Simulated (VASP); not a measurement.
Run report: ZrC, geometry relaxation (part 3 of 3)

Continued. System: ZrC (Fm-3m, 2 atoms in the cell). Method: Kohn-Sham DFT of a periodic cell, PBE, VASP PAW PBE potentials, recommended, no spin polarisation (VASP 6.6.1); cutoff 250 eV, 16×16×16 k-mesh, Gaussian smearing of 0.1 eV. The structure derives from an entry of the Crystallography Open Database.

Geometry of the input (Å; fractional positions):
```
0.0000  2.3650  2.3650
2.3650  0.0000  2.3650
2.3650  2.3650  0.0000
Zr 0.5000  0.5000  0.5000
C  0.0000  0.0000  0.0000
```

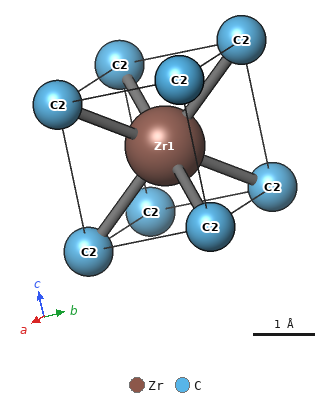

Figure 1. The geometry at step 3, counting from 0 (ball-and-stick view of the cell of the calculation, seen slightly off an axis; atoms are numbered from 1 in the order of the input).

Parts of OUTCAR, continued
```
  FREE ENERGIE OF THE ION-ELECTRON SYSTEM (eV)
  ---------------------------------------------------
  free  energy   TOTEN  =       -19.5753888218 eV

  energy  without entropy=      -19.5738609493  energy(sigma->0) =      -19.57462489

--------------------------------------- Ionic step        4  -------------------------------------------

 number of electron      16.0000002 magnetization

------------------------ aborting loop because EDIFF is reached ----------------------------------------

  FORCE on cell =-STRESS in cart. coord.  units (eV):
  Direction    XX          YY          ZZ          XY          YZ          ZX
  --------------------------------------------------------------------------------------
  -------------------------------------------------------------------------------------
  Total       -0.0118479     -0.0118479     -0.0118479      0.0000000      0.0000000     -0.0000000
  in kB       -0.7604981     -0.7604981     -0.7604981      0.0000000      0.0000000     -0.0000000
  external PRESSURE =      -0.7604981 kB  Pullay stress =       0.0000000 kB

 VOLUME and BASIS-vectors are now :
 -----------------------------------------------------------------------------
  energy-cutoff  :      250.00
  volume of cell :       24.96
      direct lattice vectors                 reciprocal lattice vectors
    -0.000000000  2.319570373  2.319570373    -0.215557159  0.215557159  0.215557159
     2.319570373 -0.000000000  2.319570373     0.215557159 -0.215557159  0.215557159
     2.319570373  2.319570373  0.000000000     0.215557159  0.215557159 -0.215557159

 POSITION                                       TOTAL-FORCE (eV/Angst)
 -----------------------------------------------------------------------------------
      2.31957      2.31957      2.31957        -0.000000      0.000000     -0.000000
      4.63914      4.63914      4.63914         0.000000      0.000000      0.000000
 -----------------------------------------------------------------------------------
    total drift:                               -0.000000      0.000000     -0.000000

  FREE ENERGIE OF THE ION-ELECTRON SYSTEM (eV)
  ---------------------------------------------------
  free  energy   TOTEN  =       -19.5755151888 eV

  energy  without entropy=      -19.5739988256  energy(sigma->0) =      -19.57475701

--------------------------------------- Ionic step        5  -------------------------------------------

 number of electron      16.0000001 magnetization

------------------------ aborting loop because EDIFF is reached ----------------------------------------

  FORCE on cell =-STRESS in cart. coord.  units (eV):
  Direction    XX          YY          ZZ          XY          YZ          ZX
  --------------------------------------------------------------------------------------
  -------------------------------------------------------------------------------------
  Total        0.0393629      0.0393629      0.0393629     -0.0000000      0.0000000      0.0000000
  in kB        2.5296232      2.5296232      2.5296232     -0.0000000      0.0000000      0.0000000
  external PRESSURE =       2.5296232 kB  Pullay stress =       0.0000000 kB

 VOLUME and BASIS-vectors are now :
 -----------------------------------------------------------------------------
  energy-cutoff  :      250.00
  volume of cell :       24.93
      direct lattice vectors                 reciprocal lattice vectors
    -0.000000000  2.318661780  2.318661780    -0.215641628  0.215641628  0.215641628
     2.318661780 -0.000000000  2.318661780     0.215641628 -0.215641628  0.215641628
     2.318661780  2.318661780  0.000000000     0.215641628  0.215641628 -0.215641628

 POSITION                                       TOTAL-FORCE (eV/Angst)
 -----------------------------------------------------------------------------------
      2.31866      2.31866      2.31866         0.000000      0.000000      0.000000
      0.00000      0.00000      0.00000        -0.000000     -0.000000     -0.000000
 -----------------------------------------------------------------------------------
    total drift:                               -0.000000     -0.000000     -0.000000

  FREE ENERGIE OF THE ION-ELECTRON SYSTEM (eV)
  ---------------------------------------------------
  free  energy   TOTEN  =       -19.5754997651 eV

  energy  without entropy=      -19.5739896588  energy(sigma->0) =      -19.57474471

--------------------------------------- Ionic step        6  -------------------------------------------

 number of electron      16.0000002 magnetization

------------------------ aborting loop because EDIFF is reached ----------------------------------------

  FORCE on cell =-STRESS in cart. coord.  units (eV):
  Direction    XX          YY          ZZ          XY          YZ          ZX
  --------------------------------------------------------------------------------------
  -------------------------------------------------------------------------------------
  Total       -0.0679598     -0.0679598     -0.0679598      0.0000000     -0.0000000     -0.0000000
  in kB       -4.3566109     -4.3566109     -4.3566109      0.0000000     -0.0000000     -0.0000000
  external PRESSURE =      -4.3566109 kB  Pullay stress =       0.0000000 kB

 VOLUME and BASIS-vectors are now :
 -----------------------------------------------------------------------------
  energy-cutoff  :      250.00
  volume of cell :       24.99
      direct lattice vectors                 reciprocal lattice vectors
    -0.000000000  2.320570120  2.320570120    -0.215464293  0.215464293  0.215464293
     2.320570120  0.000000000  2.320570120     0.215464293 -0.215464293  0.215464293
     2.320570120  2.320570120 -0.000000000     0.215464293  0.215464293 -0.215464293

 POSITION                                       TOTAL-FORCE (eV/Angst)
 -----------------------------------------------------------------------------------
      2.32057      2.32057      2.32057         0.000000      0.000000      0.000000
      4.64114      4.64114      4.64114        -0.000000     -0.000000     -0.000000
 -----------------------------------------------------------------------------------
    total drift:                               -0.000000      0.000000     -0.000000

  FREE ENERGIE OF THE ION-ELECTRON SYSTEM (eV)
  ---------------------------------------------------
  free  energy   TOTEN  =       -19.5754628071 eV

  energy  without entropy=      -19.5739395303  energy(sigma->0) =      -19.57470117

--------------------------------------- Ionic step        7  -------------------------------------------

 number of electron      16.0000002 magnetization

 Free energy of the ion-electron system (eV)
  ---------------------------------------------------
  ext. energy  EPLUGINS =         0.00000000
  ---------------------------------------------------
  free energy    TOTEN  =       -19.57551696 eV

  energy without entropy =      -19.57400215  energy(sigma->0) =      -19.57475955

 E-fermi :  10.1138     XC(G=0): -12.3354

 val. band max:       10.0975037215   @ k =   0.3750   0.3125   0.0000
 cond. band min:      10.1874152375   @ k =   0.4375   0.4375   0.0000
 fundamental gap:      0.0899115160
 Fermi energy:        10.1137852305

 k-point     1 :       0.0000    0.0000    0.0000
  band No.  band energies     occupation
      1     -37.8117      2.00000
      2     -15.5153      2.00000
      3     -15.5153      2.00000
      4     -15.5153      2.00000
      5      -1.4324      2.00000
      6      11.0370      0.00000
      7      11.0370      0.00000
      8      11.0370      0.00000
      9      11.2105      0.00000
     10      11.2105      0.00000
     11      11.2105      0.00000
     12      13.0293      0.00000

 k-point     2 :       0.0625    0.0000    0.0000
  band No.  band energies     occupation
      1     -37.8069      2.00000
      2     -15.5565      2.00000
      3     -15.5187      2.00000
      4     -15.5187      2.00000
      5      -1.3375      2.00000
      6      10.2825      0.01702
      7      10.4767      0.00000
      8      10.4767      0.00000
      9      11.4334      0.00000
     10      11.4334      0.00000
     11      11.7787      0.00000
     12      13.5637      0.00000

 k-point     3 :       0.1250    0.0000    0.0000
  band No.  band energies     occupation
      1     -37.7929      2.00000
      2     -15.6720      2.00000
      3     -15.5285      2.00000
      4     -15.5285      2.00000
      5      -1.0634      2.00000
      6       9.3319      2.00000
      7       9.6772      2.00000
      8       9.6772      2.00000
      9      11.7390      0.00000
     10      11.7390      0.00000
     11      12.2544      0.00000
     12      14.6592      0.00000

 k-point     4 :       0.1875    0.0000    0.0000
  band No.  band energies     occupation
      1     -37.7733      2.00000
      2     -15.8403      2.00000
      3     -15.5431      2.00000
      4     -15.5431      2.00000
      5      -0.6400      2.00000
      6       8.3013      2.00000
      7       8.9043      2.00000
      8       8.9043      2.00000
      9      12.1842      0.00000
     10      12.1842      0.00000
     11      12.6112      0.00000
     12      15.9155      0.00000

 k-point     5 :       0.2500    0.0000    0.0000
  band No.  band energies     occupation
      1     -37.7496      2.00000
      2     -16.0321      2.00000
      3     -15.5601      2.00000
      4     -15.5601      2.00000
      5      -0.1064      2.00000
      6       7.2937      2.00000
      7       8.2528      2.00000
      8       8.2528      2.00000
      9      12.7632      0.00000
     10      12.7632      0.00000
     11      13.0048      0.00000
     12      17.2258      0.00000

 [... the levels of 18 k-points are left out ...]

 k-point    24 :      -0.0625    0.0625    0.0000
  band No.  band energies     occupation
      1     -37.7991      2.00000
      2     -15.6131      2.00000
      3     -15.5409      2.00000
      4     -15.5169      2.00000
      5      -1.1847      2.00000
      6       9.6909      2.00000
      7       9.8865      1.99869
      8      10.0406      1.69936
      9      11.3604      0.00000
     10      12.0212      0.00000
     11      12.0968      0.00000
     12      13.6901      0.00000

 [... further k-points ...]

------------------------ aborting loop because EDIFF is reached ----------------------------------------

  FORCE on cell =-STRESS in cart. coord.  units (eV):
  Direction    XX          YY          ZZ          XY          YZ          ZX
  --------------------------------------------------------------------------------------
  -------------------------------------------------------------------------------------
  Total        0.0009115      0.0009115      0.0009115      0.0000000      0.0000000     -0.0000000
  in kB        0.0585233      0.0585233      0.0585233      0.0000000      0.0000000     -0.0000000
  external PRESSURE =       0.0585233 kB  Pullay stress =       0.0000000 kB

 VOLUME and BASIS-vectors are now :
 -----------------------------------------------------------------------------
  energy-cutoff  :      250.00
  volume of cell :       24.95
      direct lattice vectors                 reciprocal lattice vectors
    -0.000000000  2.319345280  2.319345280    -0.215578079  0.215578079  0.215578079
     2.319345280  0.000000000  2.319345280     0.215578079 -0.215578079  0.215578079
     2.319345280  2.319345280 -0.000000000     0.215578079  0.215578079 -0.215578079

 POSITION                                       TOTAL-FORCE (eV/Angst)
 -----------------------------------------------------------------------------------
      2.31935      2.31935      2.31935        -0.000000      0.000000     -0.000000
      0.00000      0.00000      0.00000         0.000000      0.000000      0.000000
 -----------------------------------------------------------------------------------
    total drift:                               -0.000000     -0.000000     -0.000000

  FREE ENERGIE OF THE ION-ELECTRON SYSTEM (eV)
  ---------------------------------------------------
  free  energy   TOTEN  =       -19.5755169578 eV

  energy  without entropy=      -19.5740021457  energy(sigma->0) =      -19.57475955

 reached required accuracy - stopping structural energy minimisation
```

CONTCAR
```
ZrC
   1.00000000000000
    -0.0000000000000000    2.3193452795773237    2.3193452795773237
     2.3193452795773237    0.0000000000000000    2.3193452795773237
     2.3193452795773237    2.3193452795773237   -0.0000000000000000
  Zr              C
     1     1
Direct
     0.5000000000000000    0.5000000000000000    0.5000000000000000
     0.0000000000000000    0.0000000000000000    0.0000000000000000

  0.00000000E+00  0.00000000E+00  0.00000000E+00
  0.00000000E+00  0.00000000E+00  0.00000000E+00
```

Trajectory as extended XYZ (Å, eV, eV/Å), 7 frames, from step=0 to step=6
```
2
Lattice="0.0000 2.3650 2.3650 2.3650 0.0000 2.3650 2.3650 2.3650 0.0000" Properties=species:S:1:pos:R:3:forces:R:3 step=0 energy=-19.50337
Zr    2.3650    2.3650    2.3650    0.0000   0.0000   0.0000
C     0.0000    0.0000    0.0000    0.0000   0.0000   0.0000
2
Lattice="-0.0000 2.2263 2.2263 2.2263 -0.0000 2.2263 2.2263 2.2263 0.0000" Properties=species:S:1:pos:R:3:forces:R:3 step=1 energy=-19.22537
Zr    2.2263    2.2263    2.2263    0.0000   0.0000   0.0000
C     4.4526    4.4526    4.4526    0.0000   0.0000   0.0000
2
Lattice="-0.0000 2.3212 2.3212 2.3212 -0.0000 2.3212 2.3212 2.3212 0.0000" Properties=species:S:1:pos:R:3:forces:R:3 step=2 energy=-19.57539
Zr    2.3212    2.3212    2.3212    0.0000   0.0000   0.0000
C     0.0000    0.0000    0.0000    0.0000   0.0000   0.0000
2
Lattice="-0.0000 2.3196 2.3196 2.3196 -0.0000 2.3196 2.3196 2.3196 0.0000" Properties=species:S:1:pos:R:3:forces:R:3 step=3 energy=-19.57552
Zr    2.3196    2.3196    2.3196    0.0000   0.0000   0.0000
C     4.6391    4.6391    4.6391    0.0000   0.0000   0.0000
2
Lattice="-0.0000 2.3187 2.3187 2.3187 -0.0000 2.3187 2.3187 2.3187 0.0000" Properties=species:S:1:pos:R:3:forces:R:3 step=4 energy=-19.57550
Zr    2.3187    2.3187    2.3187    0.0000   0.0000   0.0000
C     0.0000    0.0000    0.0000    0.0000   0.0000   0.0000
2
Lattice="-0.0000 2.3206 2.3206 2.3206 0.0000 2.3206 2.3206 2.3206 -0.0000" Properties=species:S:1:pos:R:3:forces:R:3 step=5 energy=-19.57546
Zr    2.3206    2.3206    2.3206    0.0000   0.0000   0.0000
C     4.6411    4.6411    4.6411    0.0000   0.0000   0.0000
2
Lattice="-0.0000 2.3193 2.3193 2.3193 0.0000 2.3193 2.3193 2.3193 -0.0000" Properties=species:S:1:pos:R:3:forces:R:3 step=6 energy=-19.57552
Zr    2.3193    2.3193    2.3193    0.0000   0.0000   0.0000
C     0.0000    0.0000    0.0000    0.0000   0.0000   0.0000
```

Cost: the PBE cell relaxation behind this (2 atoms in its input) needed 65 s on one MPI rank of Intel Xeon Platinum 8488C (Sapphire Rapids). Launch command: `mpirun -np 1 vasp_std > vasp.out`. The host was shared with other jobs.

Refining the calculation:

There is a fault in the input of the VASP run above. ENCUT = 250 eV lies below the default cutoff (ENMAX) of the C potential. An incomplete basis shows most in the stress, where it acts as a false pressure (Pulay stress), and so also in a relaxed cell. The usual choice for stresses is about 1.3 times the largest ENMAX.

The run was repeated with this line in the INCAR, and nothing else changed:

```
ENCUT = 520
```

|  | first run | second run |
| --- | --- | --- |
| relaxed volume per atom (Å³) | 12.48 | 13.06 |
| relaxed length of the first cell vector (Å) | 3.280 | 3.331 |

With the change the relaxed volume per atom grows by 0.58 Å³ (4.6 %). As far as this setting goes, the second run's values are the better ones. The other settings and the input cell are as before, and weren't tested.

Both runs used VASP 6.6.1, the later one in a build with local bug fixes that don't change this comparison. The second took 84 s on one core of an Intel Xeon Platinum 8375C, on a shared host.
